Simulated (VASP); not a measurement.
## Geometry relaxation, with input and output: Si3C (part 3 of 3)

Continued. System: Si3C (4 atoms in the cell). Method: Kohn-Sham DFT of a periodic cell, PBEsol, VASP PAW PBE potentials, recommended, no spin polarisation (VASP 6.6.1); cutoff 200 eV, 8×8×8 k-mesh, Gaussian smearing of 0.02 eV. 

Geometry of the input (Å; fractional positions):
```
0.0000  -2.4872  -2.4872
-2.4872  0.0000  -2.4872
2.4872  2.4872  -4.9745
C  0.8750  0.8750  0.3750
Si 0.3750  0.3750  0.8750
Si 0.7500  0.7500  0.7500
Si 0.2500  0.2500  0.2500
```

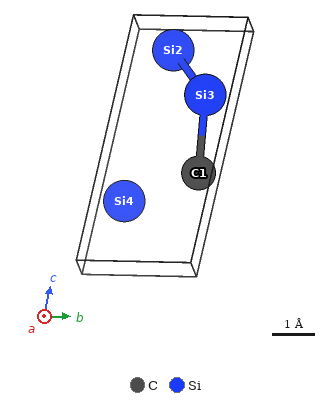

Figure 1. The geometry at step 8, counting from 0 (ball-and-stick view of the cell of the calculation, seen at an oblique angle; atoms are numbered from 1 in the order of the input).

**Parts of OUTCAR, continued**
```
  FORCE on cell =-STRESS in cart. coord.  units (eV):
  Direction    XX          YY          ZZ          XY          YZ          ZX
  --------------------------------------------------------------------------------------
  Ewald    -171.78191  -171.78191  -171.78191    -3.17745     3.17745     3.17745
  Hartree    17.12834    17.12834    17.12834    -6.81099     6.81099     6.81099
  E(xc)     -54.45927   -54.45927   -54.45927    -0.12349     0.12349     0.12349
  Local     -53.72916   -53.72916   -53.72902    10.04310   -10.04308   -10.04308
  n-local   116.10718   115.50719   116.02415     1.80197    -2.48320    -1.50138
  augment   -17.07400   -17.07400   -17.07407    -0.03609     0.03601     0.03601
  Kinetic   150.20180   151.20704   149.93186    -1.06500     1.41556     2.96711
  Fock        0.00000     0.00000     0.00000     0.00000     0.00000     0.00000
  -------------------------------------------------------------------------------------
  Total       -0.0001443     -0.0001443     -0.0001443      0.0080735     -0.0080735     -0.0080735
  in kB       -0.0042892     -0.0042892     -0.0042892      0.2399590     -0.2399590     -0.2399590
  external PRESSURE =      -0.0042892 kB  Pullay stress =       0.0000000 kB

 VOLUME and BASIS-vectors are now :
 -----------------------------------------------------------------------------
  energy-cutoff  :      200.00
  volume of cell :       53.91
      direct lattice vectors                 reciprocal lattice vectors
    -0.000000000 -2.304388766 -2.304388766     0.111814971 -0.322139583 -0.111814971
    -2.304388766  0.000000000 -2.304388766    -0.322139583  0.111814971 -0.111814971
     2.615633954  2.615633954 -4.920022720     0.098509641  0.098509641 -0.098509641

 POSITION                                       TOTAL-FORCE (eV/Angst)
 -----------------------------------------------------------------------------------
     -1.03980     -1.03980     -5.87337        -0.005779     -0.005779      0.005779
      1.49431      1.49431     -6.10309         0.002041      0.002041     -0.002041
      0.04816      0.04816     -6.96133        -0.003367     -0.003367      0.003367
      0.19763      0.19763     -2.50201         0.007106      0.007106     -0.007106
 -----------------------------------------------------------------------------------
    total drift:                               -0.000080     -0.000080      0.000079

  FREE ENERGIE OF THE ION-ELECTRON SYSTEM (eV)
  ---------------------------------------------------
  free  energy   TOTEN  =       -26.1376916572 eV

  energy  without entropy=      -26.1374423410  energy(sigma->0) =      -26.13756700

--------------------------------------- Ionic step       16  -------------------------------------------

 number of electron      15.9999998 magnetization

------------------------ aborting loop because EDIFF is reached ----------------------------------------

  FORCE on cell =-STRESS in cart. coord.  units (eV):
  Direction    XX          YY          ZZ          XY          YZ          ZX
  --------------------------------------------------------------------------------------
  Ewald    -171.78856  -171.78856  -171.78856    -3.16675     3.16675     3.16675
  Hartree    17.12844    17.12844    17.12844    -6.81278     6.81278     6.81278
  E(xc)     -54.46085   -54.46085   -54.46084    -0.12368     0.12368     0.12368
  Local     -53.72445   -53.72445   -53.72432    10.03562   -10.03560   -10.03560
  n-local   116.10500   115.50486   116.02282     1.80555    -2.48621    -1.50403
  augment   -17.07377   -17.07377   -17.07383    -0.03621     0.03614     0.03614
  Kinetic   150.20836   151.21356   149.93990    -1.06594     1.41873     2.96981
  Fock        0.00000     0.00000     0.00000     0.00000     0.00000     0.00000
  -------------------------------------------------------------------------------------
  Total        0.0034069      0.0034069      0.0034069      0.0099975     -0.0099975     -0.0099975
  in kB        0.1012718      0.1012718      0.1012718      0.2971829     -0.2971829     -0.2971829
  external PRESSURE =       0.1012718 kB  Pullay stress =       0.0000000 kB

 VOLUME and BASIS-vectors are now :
 -----------------------------------------------------------------------------
  energy-cutoff  :      200.00
  volume of cell :       53.90
      direct lattice vectors                 reciprocal lattice vectors
    -0.000000000 -2.304265666 -2.304265666     0.111822230 -0.322155507 -0.111822230
    -2.304265666  0.000000000 -2.304265666    -0.322155507  0.111822230 -0.111822230
     2.615626690  2.615626690 -4.919892356     0.098511048  0.098511048 -0.098511048

 POSITION                                       TOTAL-FORCE (eV/Angst)
 -----------------------------------------------------------------------------------
     -1.03969     -1.03969     -5.87311        -0.006736     -0.006736      0.006736
      1.49444      1.49444     -6.10297        -0.000207     -0.000207      0.000207
      0.04818      0.04818     -6.96097        -0.000869     -0.000869      0.000869
      0.19764      0.19764     -2.50191         0.007813      0.007813     -0.007813
 -----------------------------------------------------------------------------------
    total drift:                               -0.000059     -0.000059      0.000058

  FREE ENERGIE OF THE ION-ELECTRON SYSTEM (eV)
  ---------------------------------------------------
  free  energy   TOTEN  =       -26.1376925081 eV

  energy  without entropy=      -26.1374453291  energy(sigma->0) =      -26.13756892

--------------------------------------- Ionic step       17  -------------------------------------------

 number of electron      15.9999998 magnetization

 Free energy of the ion-electron system (eV)
  ---------------------------------------------------
  Ewald energy   TEWEN  =      -515.36871413
  -Hartree energ DENC   =       -51.39734700
  -exchange      EXHF   =         0.00000000
  -V(xc)+E(xc)   XCENC  =       -10.30144787
  PAW double counting   =      2631.19769957    -2579.95827409
  entropy T*S    EENTRO =        -0.00024564
  eigenvalues    EBANDS =        33.83801570
  Solvation  Ediel_sol  =         0.00000000
  ext. energy  EPLUGINS =         0.00000000
  ---------------------------------------------------
  free energy    TOTEN  =       -26.13769959 eV

  energy without entropy =      -26.13745395  energy(sigma->0) =      -26.13757677

 E-fermi :   8.9432     XC(G=0): -10.8538     alpha+bet :-15.2104

 val. band max:        8.9340137566   @ k =   0.2500   0.2500   0.0000
 cond. band min:       8.9458716074   @ k =  -0.2500  -0.2500   0.2500
 fundamental gap:      0.0118578508
 Fermi energy:         8.9432384014

 k-point     1 :       0.0000    0.0000    0.0000
  band No.  band energies     occupation
      1      -7.0975      2.00000
      2      -3.2341      2.00000
      3      -0.7643      2.00000
      4       5.7304      2.00000
      5       5.7304      2.00000
      6       7.1384      2.00000
      7       9.3104      0.00000
      8      10.5343      0.00000
      9      10.5343      0.00000
     10      11.6544      0.00000
     11      12.8087      0.00000
     12      12.8087      0.00000

 k-point     2 :       0.1250    0.0000    0.0000
  band No.  band energies     occupation
      1      -6.8630      2.00000
      2      -3.0056      2.00000
      3      -0.5037      2.00000
      4       4.5162      2.00000
      5       5.4513      2.00000
      6       6.9823      2.00000
      7       8.6731      2.00000
      8       9.7487      0.00000
      9      10.0499      0.00000
     10      11.7488      0.00000
     11      12.6776      0.00000
     12      13.2201      0.00000

 k-point     3 :       0.2500    0.0000    0.0000
  band No.  band energies     occupation
      1      -6.1896      2.00000
      2      -2.3420      2.00000
      3       0.1414      2.00000
      4       2.4607      2.00000
      5       4.8672      2.00000
      6       5.7423      2.00000
      7       6.5588      2.00000
      8       8.6687      2.00000
      9      10.3563      0.00000
     10      10.9478      0.00000
     11      12.6333      0.00000
     12      13.4186      0.00000

 k-point     4 :       0.3750    0.0000   -0.0000
  band No.  band energies     occupation
      1      -5.2047      2.00000
      2      -1.4891      2.00000
      3       0.0402      2.00000
      4       2.0089      2.00000
      5       3.3364      2.00000
      6       4.4096      2.00000
      7       5.2919      2.00000
      8       7.9551      2.00000
      9       9.9217      0.00000
     10      10.7982      0.00000
     11      12.0063      0.00000
     12      13.4681      0.00000

 k-point     5 :       0.5000    0.0000    0.0000
  band No.  band energies     occupation
      1      -4.5412      2.00000
      2      -1.6299      2.00000
      3       0.3542      2.00000
      4       1.6440      2.00000
      5       3.2627      2.00000
      6       3.9935      2.00000
      7       4.2215      2.00000
      8       7.7110      2.00000
      9       9.7135      0.00000
     10      10.8753      0.00000
     11      11.4991      0.00000
     12      13.8395      0.00000

 [... the levels of 18 k-points are left out ...]

 k-point    24 :       0.3750    0.0000    0.1250
  band No.  band energies     occupation
      1      -5.2255      2.00000
      2      -1.2516      2.00000
      3      -0.0925      2.00000
      4       1.7052      2.00000
      5       3.1523      2.00000
      6       4.3866      2.00000
      7       5.9338      2.00000
      8       8.0543      2.00000
      9       9.6662      0.00000
     10      11.1827      0.00000
     11      12.2522      0.00000
     12      12.6488      0.00000

 [... further k-points ...]

------------------------ aborting loop because EDIFF is reached ----------------------------------------

  FORCE on cell =-STRESS in cart. coord.  units (eV):
  Direction    XX          YY          ZZ          XY          YZ          ZX
  --------------------------------------------------------------------------------------
  Ewald    -171.78973  -171.78973  -171.78973    -3.23239     3.23239     3.23239
  Hartree    17.13209    17.13209    17.13209    -6.83252     6.83252     6.83252
  E(xc)     -54.46076   -54.46076   -54.46075    -0.12330     0.12330     0.12330
  Local     -53.72606   -53.72606   -53.72593    10.11713   -10.11711   -10.11711
  n-local   116.09840   115.49663   116.01650     1.80045    -2.48099    -1.49814
  augment   -17.07372   -17.07372   -17.07378    -0.03566     0.03559     0.03559
  Kinetic   150.21059   151.21595   149.94780    -1.06754     1.42533     2.97506
  Fock        0.00000     0.00000     0.00000     0.00000     0.00000     0.00000
  -------------------------------------------------------------------------------------
  Total        0.0026638      0.0026638      0.0026638     -0.0028226      0.0028226      0.0028226
  in kB        0.0791884      0.0791884      0.0791884     -0.0839090      0.0839090      0.0839090
  external PRESSURE =       0.0791884 kB  Pullay stress =       0.0000000 kB

 VOLUME and BASIS-vectors are now :
 -----------------------------------------------------------------------------
  energy-cutoff  :      200.00
  volume of cell :       53.89
      direct lattice vectors                 reciprocal lattice vectors
    -0.000000000 -2.303983204 -2.303983204     0.111845290 -0.322185652 -0.111845290
    -2.303983204  0.000000000 -2.303983204    -0.322185652  0.111845290 -0.111845290
     2.616269645  2.616269645 -4.920252849     0.098495073  0.098495073 -0.098495073

 POSITION                                       TOTAL-FORCE (eV/Angst)
 -----------------------------------------------------------------------------------
     -1.03940     -1.03940     -5.87255        -0.000637     -0.000637      0.000637
      1.49522      1.49522     -6.10319        -0.000028     -0.000028      0.000028
      0.04871      0.04871     -6.96066        -0.000978     -0.000978      0.000978
      0.19811      0.19811     -2.50210         0.001644      0.001644     -0.001644
 -----------------------------------------------------------------------------------
    total drift:                                0.000061      0.000061     -0.000061

  FREE ENERGIE OF THE ION-ELECTRON SYSTEM (eV)
  ---------------------------------------------------
  free  energy   TOTEN  =       -26.1376995902 eV

  energy  without entropy=      -26.1374539491  energy(sigma->0) =      -26.13757677

 reached required accuracy - stopping structural energy minimisation
```

**CONTCAR**
```
Si3C
   1.00000000000000
    -0.0000000000000000   -2.3039832040785275   -2.3039832040785284
    -2.3039832040785275    0.0000000000000000   -2.3039832040785284
     2.6162696453931962    2.6162696453931966   -4.9202528494717246
  C               Si
     1     3
Direct
     0.8754451599614097    0.8754451599614097    0.3736645201157712
     0.3681070669101694    0.3681070669101694    0.8956787992694920
     0.7682713777607835    0.7682713777607835    0.6951858667176495
     0.2381763953676376    0.2381763953676376    0.2854708138970872

  0.00000000E+00  0.00000000E+00  0.00000000E+00
  0.00000000E+00  0.00000000E+00  0.00000000E+00
  0.00000000E+00  0.00000000E+00  0.00000000E+00
  0.00000000E+00  0.00000000E+00  0.00000000E+00
```

**Trajectory as extended XYZ (Å, eV, eV/Å), 17 frames, from step=0 to step=16**
```
4
Lattice="0.0000 -2.4872 -2.4872 -2.4872 0.0000 -2.4872 2.4872 2.4872 -4.9745" Properties=species:S:1:pos:R:3:forces:R:3 step=0 energy=-24.66300
C    -1.2436   -1.2436   -6.2181   -0.0347  -0.0347   0.0347
Si    1.2436    1.2436   -6.2181   -0.1198  -0.1198   0.1198
Si    0.0000    0.0000   -7.4617   -2.5629  -2.5629   2.5629
Si    0.0000    0.0000   -2.4872    2.7173   2.7173  -2.7173
4
Lattice="-0.0000 -2.4243 -2.4243 -2.4243 -0.0000 -2.4243 2.4275 2.4275 -4.8518" Properties=species:S:1:pos:R:3:forces:R:3 step=1 energy=-25.84688
C    -1.2126   -1.2126   -6.0603    0.0300   0.0300  -0.0300
Si    1.2093    1.2093   -6.0579    0.9746   0.9746  -0.9746
Si   -0.1182   -0.1182   -7.1547   -0.6503  -0.6503   0.6503
Si    0.1287    0.1287   -2.5530   -0.3543  -0.3543   0.3543
4
Lattice="-0.0000 -2.4203 -2.4203 -2.4203 -0.0000 -2.4203 2.4237 2.4237 -4.8440" Properties=species:S:1:pos:R:3:forces:R:3 step=2 energy=-25.85169
C    -1.2106   -1.2106   -6.0503   -0.0498  -0.0498   0.0498
Si    1.2071    1.2071   -6.0477    1.0358   1.0358  -1.0358
Si   -0.1258   -0.1258   -7.1351   -0.4902  -0.4902   0.4902
Si    0.1369    0.1369   -2.5572   -0.4959  -0.4959   0.4959
4
Lattice="-0.0000 -2.3708 -2.3708 -2.3708 -0.0000 -2.3708 2.4765 2.4765 -4.8473" Properties=species:S:1:pos:R:3:forces:R:3 step=3 energy=-26.03246
C    -1.1502   -1.1502   -5.9623   -0.3850  -0.3850   0.3850
Si    1.3222    1.3222   -6.0639    0.0779   0.0779  -0.0779
Si   -0.0910   -0.0910   -7.0215    0.4075   0.4075  -0.4075
Si    0.1567    0.1567   -2.5275   -0.1004  -0.1004   0.1004
4
Lattice="-0.0000 -2.3484 -2.3484 -2.3484 0.0000 -2.3484 2.5004 2.5004 -4.8488" Properties=species:S:1:pos:R:3:forces:R:3 step=4 energy=-26.03288
C    -1.1229   -1.1229   -5.9224   -0.5536  -0.5536   0.5536
Si    1.3745    1.3745   -6.0713   -0.5545  -0.5545   0.5545
Si   -0.0753   -0.0753   -6.9700    1.0486   1.0486  -1.0486
Si    0.1657    0.1657   -2.5141    0.0595   0.0595  -0.0595
4
Lattice="-0.0000 -2.3606 -2.3606 -2.3606 0.0000 -2.3606 2.4874 2.4874 -4.8480" Properties=species:S:1:pos:R:3:forces:R:3 step=5 energy=-26.04253
C    -1.1377   -1.1377   -5.9440   -0.4615  -0.4615   0.4615
Si    1.3462    1.3462   -6.0673   -0.1908  -0.1908   0.1908
Si   -0.0838   -0.0838   -6.9979    0.6777   0.6777  -0.6777
Si    0.1608    0.1608   -2.5214   -0.0253  -0.0253   0.0253
4
Lattice="-0.0000 -2.3097 -2.3097 -2.3097 0.0000 -2.3097 2.5939 2.5939 -4.9036" Properties=species:S:1:pos:R:3:forces:R:3 step=6 energy=-26.12604
C    -1.0665   -1.0665   -5.8627    0.2222   0.2222  -0.2222
Si    1.4810    1.4810   -6.1004   -0.2426  -0.2426   0.2426
Si    0.0256    0.0256   -6.9548    0.1273   0.1273  -0.1273
Si    0.1993    0.1993   -2.5090   -0.1070  -0.1070   0.1070
4
Lattice="-0.0000 -2.3092 -2.3092 -2.3092 0.0000 -2.3092 2.5949 2.5949 -4.9042" Properties=species:S:1:pos:R:3:forces:R:3 step=7 energy=-26.12604
C    -1.0658   -1.0658   -5.8619    0.2283   0.2283  -0.2283
Si    1.4823    1.4823   -6.1008   -0.2429  -0.2429   0.2429
Si    0.0267    0.0267   -6.9543    0.1225   0.1225  -0.1225
Si    0.1996    0.1996   -2.5089   -0.1080  -0.1080   0.1080
4
Lattice="-0.0000 -2.3067 -2.3067 -2.3067 0.0000 -2.3067 2.6016 2.6016 -4.9082" Properties=species:S:1:pos:R:3:forces:R:3 step=8 energy=-26.13435
C    -1.0551   -1.0551   -5.8649    0.1480   0.1480  -0.1480
Si    1.4826    1.4826   -6.0959   -0.0269  -0.0269   0.0269
Si    0.0364    0.0364   -6.9564   -0.0160  -0.0160   0.0160
Si    0.1996    0.1996   -2.5063   -0.1051  -0.1051   0.1051
4
Lattice="-0.0000 -2.3053 -2.3053 -2.3053 0.0000 -2.3053 2.6050 2.6050 -4.9103" Properties=species:S:1:pos:R:3:forces:R:3 step=9 energy=-26.13557
C    -1.0495   -1.0495   -5.8665    0.1054   0.1054  -0.1054
Si    1.4827    1.4827   -6.0934    0.0744   0.0744  -0.0744
Si    0.0414    0.0414   -6.9574   -0.0761  -0.0761   0.0761
Si    0.1996    0.1996   -2.5049   -0.1037  -0.1037   0.1037
4
Lattice="-0.0000 -2.3072 -2.3072 -2.3072 0.0000 -2.3072 2.6100 2.6100 -4.9173" Properties=species:S:1:pos:R:3:forces:R:3 step=10 energy=-26.13739
C    -1.0451   -1.0451   -5.8766   -0.0032  -0.0032   0.0032
Si    1.4871    1.4871   -6.1016    0.0176   0.0176  -0.0176
Si    0.0421    0.0421   -6.9638    0.0135   0.0135  -0.0135
Si    0.1972    0.1972   -2.5044   -0.0280  -0.0280   0.0280
4
Lattice="-0.0000 -2.3074 -2.3074 -2.3074 0.0000 -2.3074 2.6104 2.6104 -4.9178" Properties=species:S:1:pos:R:3:forces:R:3 step=11 energy=-26.13740
C    -1.0448   -1.0448   -5.8774   -0.0114  -0.0114   0.0114
Si    1.4874    1.4874   -6.1022    0.0133   0.0133  -0.0133
Si    0.0421    0.0421   -6.9643    0.0203   0.0203  -0.0203
Si    0.1970    0.1970   -2.5044   -0.0222  -0.0222   0.0222
4
Lattice="-0.0000 -2.3058 -2.3058 -2.3058 0.0000 -2.3058 2.6141 2.6141 -4.9199" Properties=species:S:1:pos:R:3:forces:R:3 step=12 energy=-26.13763
C    -1.0417   -1.0417   -5.8756   -0.0036  -0.0036   0.0036
Si    1.4918    1.4918   -6.1033    0.0140   0.0140  -0.0140
Si    0.0463    0.0463   -6.9636   -0.0058  -0.0058   0.0058
Si    0.1974    0.1974   -2.5032   -0.0046  -0.0046   0.0046
4
Lattice="-0.0000 -2.3051 -2.3051 -2.3051 0.0000 -2.3051 2.6157 2.6157 -4.9208" Properties=species:S:1:pos:R:3:forces:R:3 step=13 energy=-26.13766
C    -1.0404   -1.0404   -5.8749   -0.0004  -0.0004   0.0004
Si    1.4936    1.4936   -6.1038    0.0142   0.0142  -0.0142
Si    0.0481    0.0481   -6.9634   -0.0165  -0.0165   0.0165
Si    0.1975    0.1975   -2.5026    0.0028   0.0028  -0.0028
4
Lattice="-0.0000 -2.3044 -2.3044 -2.3044 0.0000 -2.3044 2.6156 2.6156 -4.9200" Properties=species:S:1:pos:R:3:forces:R:3 step=14 energy=-26.13769
C    -1.0398   -1.0398   -5.8734   -0.0058  -0.0058   0.0058
Si    1.4943    1.4943   -6.1031    0.0020   0.0020  -0.0020
Si    0.0482    0.0482   -6.9613   -0.0034  -0.0034   0.0034
Si    0.1976    0.1976   -2.5020    0.0071   0.0071  -0.0071
4
Lattice="-0.0000 -2.3043 -2.3043 -2.3043 0.0000 -2.3043 2.6156 2.6156 -4.9199" Properties=species:S:1:pos:R:3:forces:R:3 step=15 energy=-26.13769
C    -1.0397   -1.0397   -5.8731   -0.0067  -0.0067   0.0067
Si    1.4944    1.4944   -6.1030   -0.0002  -0.0002   0.0002
Si    0.0482    0.0482   -6.9610   -0.0009  -0.0009   0.0009
Si    0.1976    0.1976   -2.5019    0.0078   0.0078  -0.0078
4
Lattice="-0.0000 -2.3040 -2.3040 -2.3040 0.0000 -2.3040 2.6163 2.6163 -4.9203" Properties=species:S:1:pos:R:3:forces:R:3 step=16 energy=-26.13770
C    -1.0394   -1.0394   -5.8725   -0.0006  -0.0006   0.0006
Si    1.4952    1.4952   -6.1032    0.0000   0.0000   0.0000
Si    0.0487    0.0487   -6.9607   -0.0010  -0.0010   0.0010
Si    0.1981    0.1981   -2.5021    0.0016   0.0016  -0.0016
```

Run time: the PBEsol cell relaxation behind this (4 atoms in its input) needed 55 s of wall time on one MPI rank of Intel Xeon Platinum 8375C (Ice Lake). Launch command: `mpirun -np 1 vasp_std > vasp.out`. The host was shared, so the time is rough.

Refining the calculation:

A setting needs another look in the VASP run above. ENCUT = 200 eV lies below the default cutoff (ENMAX) of the C potential. An incomplete basis shows most in the stress, where it acts as a false pressure (Pulay stress), and so also in a relaxed cell. The usual choice for stresses is about 1.3 times the largest ENMAX.

The run was repeated with this line in the INCAR, and nothing else changed:

```
ENCUT = 520
```

|  | first run | second run |
| --- | --- | --- |
| relaxed volume per atom (Å³) | 13.47 | 14.32 |
| relaxed length of the first cell vector (Å) | 3.258 | 3.332 |
| relaxed length of the third cell vector (Å) | 6.156 | 6.262 |

With the change the relaxed volume per atom grows by 0.85 Å³ (6.3 %). As far as this setting goes, the second run's values are the better ones. But the second run ends far from its input cell, whose plane waves it kept, so it should be relaxed again from there. The other settings and the input cell are as before, and weren't tested.

Both runs used VASP 6.6.1, the later one in a build with local bug fixes that don't change this comparison. The second took 208 s on one core of an Intel Xeon 6975P-C, on a shared host.
